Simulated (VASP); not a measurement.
# A VASP study of MoH3 (PBEsol + D4): structure first, properties next, part 4 of 5

What structure does MoH3 take at this level, and what are its properties? The cell is generated by rule, not measured, and may not be a known phase. The atoms of the start are displaced at random from the sites of a P-3m1 cell.

VASP 6.6.1; PBEsol with D4; plane waves and PAW (H, Mo_sv); invented cell.

Still holding for the runs below: This run has no spin polarisation. Its electron count is odd, so without a moment it is a metal by construction.

So far. Step 6 (Density of states (PBEsol + D4)): The finer mesh and the other smearing move the Fermi level by +0.01 eV from the 11×11×7 run, a small shift, which tests the Fermi level alone. Of the states within 0.3 eV of the Fermi level, the largest shares in the PAW spheres are Mo d 81 %. The rest lies in smaller channels or between the spheres. Step 7 (Volume scan with PBEsol + D4): The pressure here is 13.96 GPa.

## (8) Volume scan with PBEsol + D4 (run 2)

INCAR

```
SYSTEM = MoH3
PREC = Accurate
ENCUT = 400
EDIFF = 1E-06
NELM = 100
ISMEAR = -1
SIGMA = 0.05
LREAL = .FALSE.
ALGO = Normal
GGA = PS
IVDW = 13
NBANDS = 14
LORBIT = 11
LWAVE = .FALSE.
LCHARG = .FALSE.
KPAR = 2
ISIF = 2
```

POSCAR

```
MoH3
1.0
    2.8234418279      0.0000000000      0.0000000000
   -1.4117209139      2.4451723456      0.0000000000
    0.0000000000      0.0000000000      3.6597016305
H Mo
3 1
Direct
    0.6666666670      0.3333333330      0.7395380010
    0.3333333330      0.6666666670      0.2604619990
    0.0000000000      0.0000000000      0.0000000000
    0.0000000000      0.0000000000      0.5000000000
```

KPOINTS

```
Automatic mesh
0
Gamma
11 11 7
0 0 0
```

PAW data sets: H and Mo_sv (PBE family, release 64).

Run with:

```console
$ mpirun -np 2 vasp_std
```

Log:

```text
[... set-up lines as in an earlier step ...]
 entering main loop
       N       E                     dE             d eps       ncg     rms          rms(c)
DAV:   1     0.916682471436E+02    0.91668E+02   -0.86657E+03  2718   0.930E+02
DAV:   2    -0.211882120963E+02   -0.11286E+03   -0.10972E+03  3196   0.300E+02
DAV:   3    -0.226854268098E+02   -0.14972E+01   -0.14930E+01  3028   0.353E+01
[... 6 lines left out ...]
DAV:  10    -0.211219080837E+02   -0.16344E-04   -0.14392E-04  3046   0.116E-01    0.273E-02
DAV:  11    -0.211219070333E+02    0.10504E-05   -0.92628E-06  2776   0.208E-02    0.123E-02
DAV:  12    -0.211219075898E+02   -0.55648E-06   -0.13827E-06  2426   0.119E-02
   1 F= -.21699137E+02 E0= -.21695450E+02  d E =-.737456E-02
```

The job ended after 9 s (2 MPI ranks of AMD EPYC 7R43, shared host; peak memory 0.22 GiB).

Parts of OUTCAR (step 8):

```text
   ENCUT  =  400.0 eV  29.40 Ry    5.42 a.u.   4.60  4.60  5.97*2*pi/ulx,y,z

   NELECT =      17.0000    total number of electrons

 E-fermi :   8.0108
[... 12 lines left out ...]
     13      18.1767      0.00000
     14      20.4642      0.00000

  DFT-D4 for vdW energy calculation

  Edisp (eV):   -0.57723

  Total       1.52172     1.52172     1.15870     0.00000    -0.00000     0.00000
  in kB      96.49639    96.49639    73.47604     0.00000    -0.00000     0.00000
  external pressure =       88.82 kB  Pullay stress =        0.00 kB

 POSITION                                       TOTAL-FORCE (eV/Angst)
 -----------------------------------------------------------------------------------
      1.41172      0.81506      2.70649        -0.000000      0.000000      0.186413
     -0.00000      1.63011      0.95321         0.000000     -0.000000     -0.186413
      0.00000      0.00000      0.00000        -0.000000     -0.000000      0.000000
      0.00000      0.00000      1.82985        -0.000000     -0.000000      0.000000
 -----------------------------------------------------------------------------------
    total drift:                                0.000000      0.000000      0.000000

  FREE ENERGIE OF THE ION-ELECTRON SYSTEM (eV)
  ---------------------------------------------------
  free  energy   TOTEN  =       -21.6991368451 eV

  energy  without entropy=      -21.6917622881  energy(sigma->0) =      -21.69544957

[... 3 parts as in an earlier step ...]

[... 13 further parts left out ...]
```

This step gave:

```
SCF cycles              : 12
free energy (TOTEN)     : -21.70 eV
energy at zero smearing : -21.70 eV
Fermi energy            : 8.011 eV
pressure                : 8.882 GPa
```

Force by atom:

```csv
atom,x (eV/Å),y (eV/Å),z (eV/Å),size
H1,0.000,0.000,0.186,0.186
H2,0.000,0.000,-0.186,0.186
H3,0.000,0.000,0.000,0.000
Mo4,0.000,0.000,0.000,0.000
```

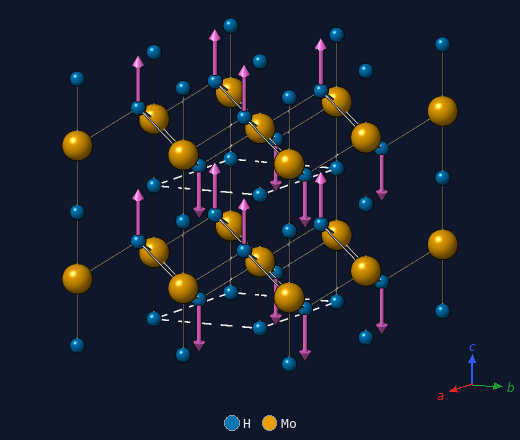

Force as arrows, the longest 0.186 eV/Å. 2×2×2 cells are drawn. Some periodic images of atoms are drawn too.

The pressure falls from 13.96 to 8.88 GPa.

## (9) Volume scan with PBEsol + D4 (run 3)

INCAR is that of step 8.

POSCAR

```
MoH3
1.0
    2.8429144558      0.0000000000      0.0000000000
   -1.4214572279      2.4620361361      0.0000000000
    0.0000000000      0.0000000000      3.6849417496
H Mo
3 1
Direct
    0.6666666670      0.3333333330      0.7395380010
    0.3333333330      0.6666666670      0.2604619990
    0.0000000000      0.0000000000      0.0000000000
    0.0000000000      0.0000000000      0.5000000000
```

KPOINTS is that of step 8.

Run with:

```console
$ mpirun -np 2 vasp_std
```

Log:

```text
[... set-up lines as in an earlier step ...]
 entering main loop
       N       E                     dE             d eps       ncg     rms          rms(c)
DAV:   1     0.922953901906E+02    0.92295E+02   -0.86079E+03  2680   0.926E+02
DAV:   2    -0.211586340375E+02   -0.11345E+03   -0.11054E+03  3178   0.301E+02
DAV:   3    -0.227441219151E+02   -0.15855E+01   -0.15778E+01  3004   0.362E+01
DAV:   4    -0.227489414521E+02   -0.48195E-02   -0.48192E-02  3142   0.226E+00
[...]
DAV:  10    -0.211599974825E+02   -0.16674E-04   -0.14805E-04  3064   0.117E-01    0.265E-02
DAV:  11    -0.211599963387E+02    0.11438E-05   -0.97204E-06  2782   0.212E-02    0.127E-02
DAV:  12    -0.211599968951E+02   -0.55642E-06   -0.14605E-06  2494   0.120E-02
   1 F= -.21725272E+02 E0= -.21721417E+02  d E =-.770973E-02
```

Run time: 9.8 s. Hardware: 2 MPI ranks; peak memory 0.23 GiB.

OUTCAR, selected parts (step 9):

```text
  Edisp (eV):   -0.56528

  Total       0.74183     0.74183     0.55611     0.00000     0.00000     0.00000
  in kB      46.08139    46.08139    34.54456     0.00000     0.00000     0.00000
  external pressure =       42.24 kB  Pullay stress =        0.00 kB

 POSITION                                       TOTAL-FORCE (eV/Angst)
 -----------------------------------------------------------------------------------
      1.42146      0.82068      2.72515        -0.000000     -0.000000      0.089866
     -0.00000      1.64136      0.95979         0.000000      0.000000     -0.089866
      0.00000      0.00000      0.00000        -0.000000      0.000000      0.000000
      0.00000      0.00000      1.84247        -0.000000      0.000000      0.000000
 -----------------------------------------------------------------------------------
    total drift:                               -0.000000     -0.000000      0.000000

  FREE ENERGIE OF THE ION-ELECTRON SYSTEM (eV)
  ---------------------------------------------------
  free  energy   TOTEN  =       -21.7252721821 eV

  energy  without entropy=      -21.7175624560  energy(sigma->0) =      -21.72141732

[... 1 part as in an earlier step ...]

[... 2 further parts left out ...]
[key lines of the parts left out:]
E-fermi :   7.7587
```

The pressure falls from 8.88 to 4.22 GPa.

The run ends at a pressure of 4.22 GPa, with forces up to 0.090 eV/Å.

## (10) Volume scan with PBEsol + D4 (run 4)

INCAR is that of step 9.

POSCAR

```
MoH3
1.0
    2.8621239200      0.0000000000      0.0000000000
   -1.4310619600      2.4786720200      0.0000000000
    0.0000000000      0.0000000000      3.7098407600
H Mo
3 1
Direct
    0.6666666670      0.3333333330      0.7395380010
    0.3333333330      0.6666666670      0.2604619990
    0.0000000000      0.0000000000      0.0000000000
    0.0000000000      0.0000000000      0.5000000000
```

KPOINTS is that of step 9.

Run with:

```console
$ mpirun -np 2 vasp_std
```

Log:

```text
[... set-up lines as in an earlier step ...]
 entering main loop
       N       E                     dE             d eps       ncg     rms          rms(c)
DAV:   1     0.901827622019E+02    0.90183E+02   -0.86470E+03  2724   0.922E+02
DAV:   2    -0.212611821367E+02   -0.11144E+03   -0.10838E+03  3166   0.298E+02
DAV:   3    -0.227878885938E+02   -0.15267E+01   -0.15212E+01  2998   0.354E+01
DAV:   4    -0.227926647418E+02   -0.47761E-02   -0.47760E-02  3160   0.223E+00
[...]
DAV:  10    -0.211832309747E+02   -0.17739E-04   -0.15211E-04  3088   0.119E-01    0.257E-02
DAV:  11    -0.211832297208E+02    0.12539E-05   -0.10165E-05  2776   0.216E-02    0.130E-02
DAV:  12    -0.211832302984E+02   -0.57767E-06   -0.15471E-06  2664   0.122E-02
   1 F= -.21737100E+02 E0= -.21733080E+02  d E =-.803910E-02
```

Run time: 9.8 s. Hardware: 2 MPI ranks; peak memory 0.22 GiB.

From OUTCAR (step 10):

```text
  Edisp (eV):   -0.55387

 POSITION                                       TOTAL-FORCE (eV/Angst)
 -----------------------------------------------------------------------------------
      1.43106      0.82622      2.74357         0.000000     -0.000000     -0.000283
     -0.00000      1.65245      0.96627        -0.000000      0.000000      0.000283
      0.00000      0.00000      0.00000        -0.000000      0.000000      0.000000
      0.00000      0.00000      1.85492        -0.000000      0.000000      0.000000
 -----------------------------------------------------------------------------------
    total drift:                               -0.000000     -0.000000      0.000000

  FREE ENERGIE OF THE ION-ELECTRON SYSTEM (eV)
  ---------------------------------------------------
  free  energy   TOTEN  =       -21.7370996427 eV

  energy  without entropy=      -21.7290605410  energy(sigma->0) =      -21.73308009

[... 3 parts as in an earlier step ...]

[... 1 further part left out ...]
[key lines of the parts left out:]
E-fermi :   7.5158
```

The pressure falls from 4.22 to 0.01 GPa.

The run ends at a pressure of 0.01 GPa, with forces up to 2.8e-4 eV/Å.

## (11) Volume scan with PBEsol + D4 (run 5)

INCAR is that of step 10.

POSCAR

```
MoH3
1.0
    2.8810789354      0.0000000000      0.0000000000
   -1.4405394677      2.4950875449      0.0000000000
    0.0000000000      0.0000000000      3.7344099579
H Mo
3 1
Direct
    0.6666666670      0.3333333330      0.7395380010
    0.3333333330      0.6666666670      0.2604619990
    0.0000000000      0.0000000000      0.0000000000
    0.0000000000      0.0000000000      0.5000000000
```

KPOINTS is that of step 10.

Run with:

```console
$ mpirun -np 2 vasp_std
```

Log:

```text
[... set-up lines as in an earlier step ...]
 entering main loop
       N       E                     dE             d eps       ncg     rms          rms(c)
DAV:   1     0.904845601570E+02    0.90485E+02   -0.86481E+03  2702   0.923E+02
DAV:   2    -0.211808385543E+02   -0.11167E+03   -0.10857E+03  3202   0.296E+02
DAV:   3    -0.228171187449E+02   -0.16363E+01   -0.16305E+01  3052   0.361E+01
DAV:   4    -0.228222510796E+02   -0.51323E-02   -0.51322E-02  3064   0.229E+00
[...]
DAV:  10    -0.211926024227E+02   -0.18708E-04   -0.15634E-04  3088   0.120E-01    0.248E-02
DAV:  11    -0.211926010513E+02    0.13714E-05   -0.10660E-05  2764   0.220E-02    0.132E-02
DAV:  12    -0.211926016385E+02   -0.58717E-06   -0.16417E-06  2774   0.124E-02
   1 F= -.21735608E+02 E0= -.21731425E+02  d E =-.836657E-02
```

Run time: 9.6 s. Hardware: 2 MPI ranks; peak memory 0.23 GiB.

Parts of OUTCAR (step 11):

```text
  Edisp (eV):   -0.54301

  Total      -0.67931    -0.67931    -0.55308     0.00000     0.00000     0.00000
  in kB     -40.54274   -40.54274   -33.00928     0.00000     0.00000     0.00000
  external pressure =      -38.03 kB  Pullay stress =        0.00 kB

 POSITION                                       TOTAL-FORCE (eV/Angst)
 -----------------------------------------------------------------------------------
      1.44054      0.83170      2.76174         0.000000      0.000000     -0.084849
     -0.00000      1.66339      0.97267        -0.000000     -0.000000      0.084849
      0.00000      0.00000      0.00000        -0.000000      0.000000      0.000000
      0.00000      0.00000      1.86720        -0.000000      0.000000      0.000000
 -----------------------------------------------------------------------------------
    total drift:                               -0.000000     -0.000000      0.000000

  FREE ENERGIE OF THE ION-ELECTRON SYSTEM (eV)
  ---------------------------------------------------
  free  energy   TOTEN  =       -21.7356080120 eV

  energy  without entropy=      -21.7272414417  energy(sigma->0) =      -21.73142473

[... 1 part as in an earlier step ...]

[... 2 further parts left out ...]
[key lines of the parts left out:]
E-fermi :   7.2815
```

The pressure falls from 0.01 to -3.80 GPa.

The run ends at a pressure of -3.80 GPa, with forces up to 0.085 eV/Å.

## (12) Volume scan with PBEsol + D4 (run 6)

INCAR is that of step 11.

POSCAR

```
MoH3
1.0
    2.8997877644      0.0000000000      0.0000000000
   -1.4498938822      2.5112898660      0.0000000000
    0.0000000000      0.0000000000      3.7586600527
H Mo
3 1
Direct
    0.6666666670      0.3333333330      0.7395380010
    0.3333333330      0.6666666670      0.2604619990
    0.0000000000      0.0000000000      0.0000000000
    0.0000000000      0.0000000000      0.5000000000
```

KPOINTS is that of step 11.

Run with:

```console
$ mpirun -np 2 vasp_std
```

Log:

```text
[... set-up lines as in an earlier step ...]
 entering main loop
       N       E                     dE             d eps       ncg     rms          rms(c)
DAV:   1     0.913040709427E+02    0.91304E+02   -0.86628E+03  2728   0.922E+02
DAV:   2    -0.212429971771E+02   -0.11255E+03   -0.10923E+03  3166   0.295E+02
DAV:   3    -0.228339633948E+02   -0.15910E+01   -0.15848E+01  3034   0.360E+01
DAV:   4    -0.228392408643E+02   -0.52775E-02   -0.52773E-02  3100   0.230E+00
[...]
DAV:  10    -0.211896387187E+02   -0.19608E-04   -0.16048E-04  3076   0.121E-01    0.240E-02
DAV:  11    -0.211896372174E+02    0.15013E-05   -0.11170E-05  2764   0.226E-02    0.134E-02
DAV:  12    -0.211896378103E+02   -0.59286E-06   -0.17387E-06  2820   0.127E-02
   1 F= -.21722259E+02 E0= -.21717914E+02  d E =-.868975E-02
```

It took 10 s on 2 MPI ranks; peak memory 0.23 GiB; 20 s of CPU time.

OUTCAR, selected parts (step 12):

```text
  Edisp (eV):   -0.53262

  Total      -1.32556    -1.32556    -1.06346    -0.00000     0.00000     0.00000
  in kB     -77.59145   -77.59145   -62.24925    -0.00000     0.00000     0.00000
  external pressure =      -72.48 kB  Pullay stress =        0.00 kB

 POSITION                                       TOTAL-FORCE (eV/Angst)
 -----------------------------------------------------------------------------------
      1.44989      0.83710      2.77967         0.000000      0.000000     -0.164081
     -0.00000      1.67419      0.97899        -0.000000     -0.000000      0.164081
      0.00000      0.00000      0.00000         0.000000      0.000000      0.000000
      0.00000      0.00000      1.87933         0.000000      0.000000      0.000000
 -----------------------------------------------------------------------------------
    total drift:                               -0.000000     -0.000000      0.000000

  FREE ENERGIE OF THE ION-ELECTRON SYSTEM (eV)
  ---------------------------------------------------
  free  energy   TOTEN  =       -21.7222588996 eV

  energy  without entropy=      -21.7135691517  energy(sigma->0) =      -21.71791403

[... 1 part as in an earlier step ...]

[... 2 further parts left out ...]
[key lines of the parts left out:]
E-fermi :   7.0555
```

The pressure falls from -3.80 to -7.25 GPa.

The run ends at a pressure of -7.25 GPa, with forces up to 0.16 eV/Å.

## (13) Volume scan with PBEsol + D4 (run 7)

A prediction first. A parabola through the 6 pressures of evenly scaled cells so far, P = 0.01 -200.8 t +401 t² GPa with t = ln(V/V₁) and V₁ the volume at scale 1, gives -10.33 GPa at t = +0.0583.

INCAR is that of step 12.

POSCAR

```
MoH3
1.0
    2.9182582482      0.0000000000      0.0000000000
   -1.4591291241      2.5272857742      0.0000000000
    0.0000000000      0.0000000000      3.7826012080
H Mo
3 1
Direct
    0.6666666670      0.3333333330      0.7395380010
    0.3333333330      0.6666666670      0.2604619990
    0.0000000000      0.0000000000      0.0000000000
    0.0000000000      0.0000000000      0.5000000000
```

KPOINTS is that of step 12.

Run with:

```console
$ mpirun -np 2 vasp_std
```

Log:

```text
[... set-up lines as in an earlier step ...]
 entering main loop
       N       E                     dE             d eps       ncg     rms          rms(c)
DAV:   1     0.913801868245E+02    0.91380E+02   -0.86553E+03  2704   0.921E+02
DAV:   2    -0.212794278398E+02   -0.11266E+03   -0.10956E+03  3244   0.295E+02
DAV:   3    -0.228393707588E+02   -0.15599E+01   -0.15458E+01  2986   0.355E+01
DAV:   4    -0.228444000559E+02   -0.50293E-02   -0.50291E-02  3160   0.228E+00
[...]
DAV:  10    -0.211751269321E+02   -0.20478E-04   -0.16377E-04  3082   0.122E-01    0.232E-02
DAV:  11    -0.211751253329E+02    0.15991E-05   -0.11604E-05  2770   0.230E-02    0.134E-02
DAV:  12    -0.211751259293E+02   -0.59633E-06   -0.18348E-06  2882   0.129E-02
   1 F= -.21697820E+02 E0= -.21693314E+02  d E =-.901083E-02
```

It took 10 s on 2 MPI ranks; peak memory 0.22 GiB.

From OUTCAR (step 13):

```text
  Edisp (eV):   -0.52269

  Total      -1.93377    -1.93377    -1.54718     0.00000     0.00000     0.00000
  in kB    -111.05743  -111.05743   -88.85500     0.00000     0.00000     0.00000
  external pressure =     -103.66 kB  Pullay stress =        0.00 kB

 POSITION                                       TOTAL-FORCE (eV/Angst)
 -----------------------------------------------------------------------------------
      1.45913      0.84243      2.79738        -0.000000     -0.000000     -0.238484
     -0.00000      1.68486      0.98522         0.000000      0.000000      0.238484
      0.00000      0.00000      0.00000        -0.000000      0.000000      0.000000
      0.00000      0.00000      1.89130        -0.000000      0.000000      0.000000
 -----------------------------------------------------------------------------------
    total drift:                               -0.000000     -0.000000      0.000000

  FREE ENERGIE OF THE ION-ELECTRON SYSTEM (eV)
  ---------------------------------------------------
  free  energy   TOTEN  =       -21.6978196047 eV

  energy  without entropy=      -21.6888087772  energy(sigma->0) =      -21.69331419

[... 1 part as in an earlier step ...]

[... 2 further parts left out ...]
[key lines of the parts left out:]
E-fermi :   6.8371
```

The pressure falls from -7.25 to -10.37 GPa. The parabola predicted -10.33 GPa, +0.04 GPa off.

## (14) Side by side

Times are for 2 MPI ranks of AMD EPYC 7R43, shared host. The series side by side:

```csv
no.,volume scale,energy above the lowest point (meV/atom),pressure (GPa),time,memory (GiB)
1,0.94,20,13.96,8.8 s,0.21
2,0.96,9.41,8.882,9 s,0.22
3,0.98,2.92,4.224,9.8 s,0.23
4,1,0,0.009972,9.8 s,0.22
5,1.02,0.41,-3.803,9.6 s,0.23
6,1.04,3.79,-7.248,10 s,0.23
7,1.06,9.94,-10.37,10 s,0.22
```

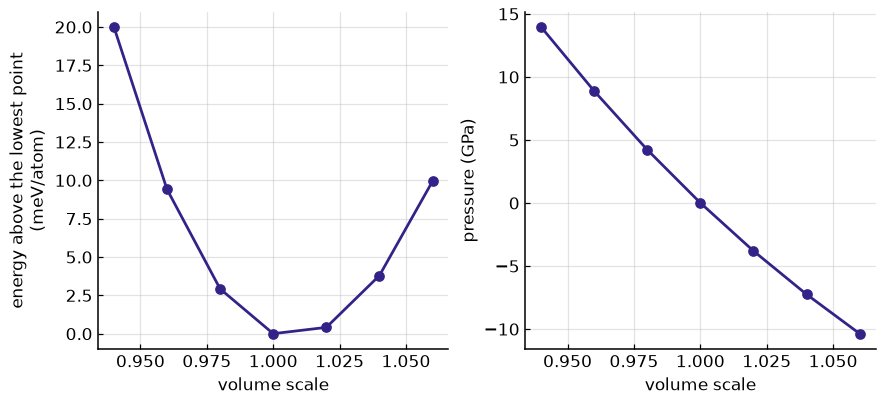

The series as plots.

## (15) Fit for PBEsol + D4

This step: Birch-Murnaghan fit, PBEsol with D4; plane waves and PAW; invented cell (VASP 6.6.1).

Derived from the runs above.

Numbers from this step:

```yaml
pressure_derivative_of_the_bulk_modulus: 3.911
r_m_s_error_of_the_fit: 1.54e-5 eV/atom
minimum_inside_the_sampled_range: yes
bulk_modulus: 195.3 GPa
equilibrium_volume_of_the_fit: 6.628 Å³/atom
```

Energy above the fitted minimum against volume:

```csv
volume (Å³/atom),energy above the fitted minimum (eV/atom)
6.185,0.0202
6.316,0.00963
6.448,0.00313
6.580,2.2e-4
6.711,6.3e-4
6.843,0.00401
6.974,0.0102
```

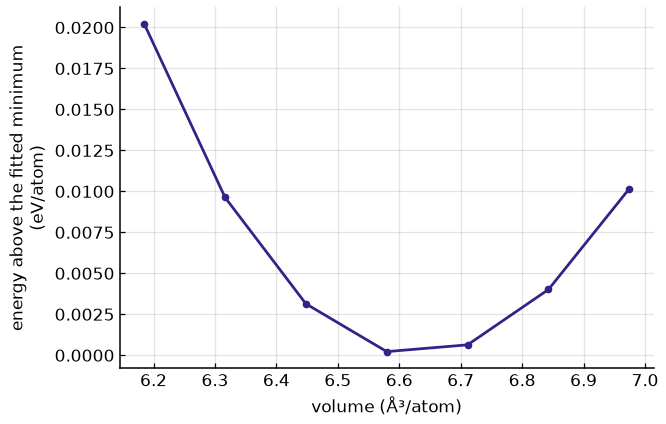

Energy above the fitted minimum against volume.

The fitted volume lies +0.74 % from the relaxed one. At a finite cutoff and mesh the minimum of the energy and the zero of the stress don't quite coincide, and the relaxation stops at a threshold. The atoms bear forces along the scan, since they were held; freeing them would lower the modulus.

## Correction: too low a cutoff for the pressure

This study has ENCUT = 400 eV for its scan of the volume. The stress converges more slowly with the cutoff than energy differences do. VASP takes it at a fixed set of plane waves, and what an incomplete set leaves out, the Pulay stress, makes the pressure too low and a relaxed cell too small. VASP doesn't warn of that. The scan shows it: its pressures should equal -dE/dV of its own energies, but lie 1.5 GPa below on average.

The scan's 7 single points are repeated at higher cutoffs. Changes from the first run's INCAR to the rerun's:

```diff
-ENCUT = 400
+ENCUT = 880
```

Started by `mpirun -np 2 vasp_std`, the last run ends with:

```text
DAV:  10    -0.211864112454E+02   -0.27070E-04   -0.16558E-04  3088   0.125E-01    0.244E-02
DAV:  11    -0.211864098518E+02    0.13936E-05   -0.11582E-05  2752   0.239E-02    0.135E-02
DAV:  12    -0.211864105687E+02   -0.71685E-06   -0.18865E-06  2870   0.134E-02
   1 F= -.21709104E+02 E0= -.21704600E+02  d E =-.900804E-02
```

The runs side by side (E is the free energy, in a Birch-Murnaghan fit):

| run | ENCUT (eV) | pressure less -dE/dV (GPa) | volume at zero pressure (Å³/atom) | volume at the energy's minimum (Å³/atom) | wall time |
| --- | --- | --- | --- | --- | --- |
| first runs | 400 | -1.48 | 6.580 | 6.630 | 68 s on 2 ranks, 7 runs |
| the same again | 400 | -1.48 | 6.580 | 6.630 | 94 s on 2 ranks, 7 runs |
| test | 520 | -0.26 | 6.620 | 6.628 | 2.6 min on 2 ranks, 7 runs |
| test | 680 | -0.07 | 6.626 | 6.628 | 2.3 min on 2 ranks, 7 runs |
| rerun | 880 | -0.03 | 6.627 | 6.628 | 3.4 min on 2 ranks, 7 runs |

The last two rows agree within 0.001 Å³/atom and 0.04 GPa, so the tabulated values have converged to about that. From 880 eV on, VASP warns "PSMAXN for non-local potential too small": the cutoff passes the end of the projectors' tables, which is a reason not to raise it further than needed. The first runs were on 2 MPI ranks of AMD EPYC 7R43 (Zen 3), shared host. The later ones used another build of VASP 6.6.1, on AMD EPYC (Zen 3 and Zen 4) in virtual machines on shared hosts, so their times compare only roughly.

At the higher cutoff the two pressures agree within 0.04 GPa on average. The volume at zero pressure goes from 6.580 to 6.627 Å³/atom, while the volume at the energy's minimum goes from 6.630 to 6.628 Å³/atom. So pressures above at the first cutoff are too low by about 1.4 GPa, and a cell relaxed on them is too small by about 0.7 % in volume. The properties computed on that cell weren't redone in this section.

[end of part 4 of 5]

[Lines on the potential files, build, host, timing and source positions are cut from VASP's logs without a mark.]

[Logs are printed without paths, hosts, clocks, repeated set-up lines and the standing remarks that a program may print on its own settings, such as how far it seeks lower states.]

[Hosts, paths, dates, database ids (printed as entryN), source tags and the programs' standing remarks are cut or masked in the printed files.]
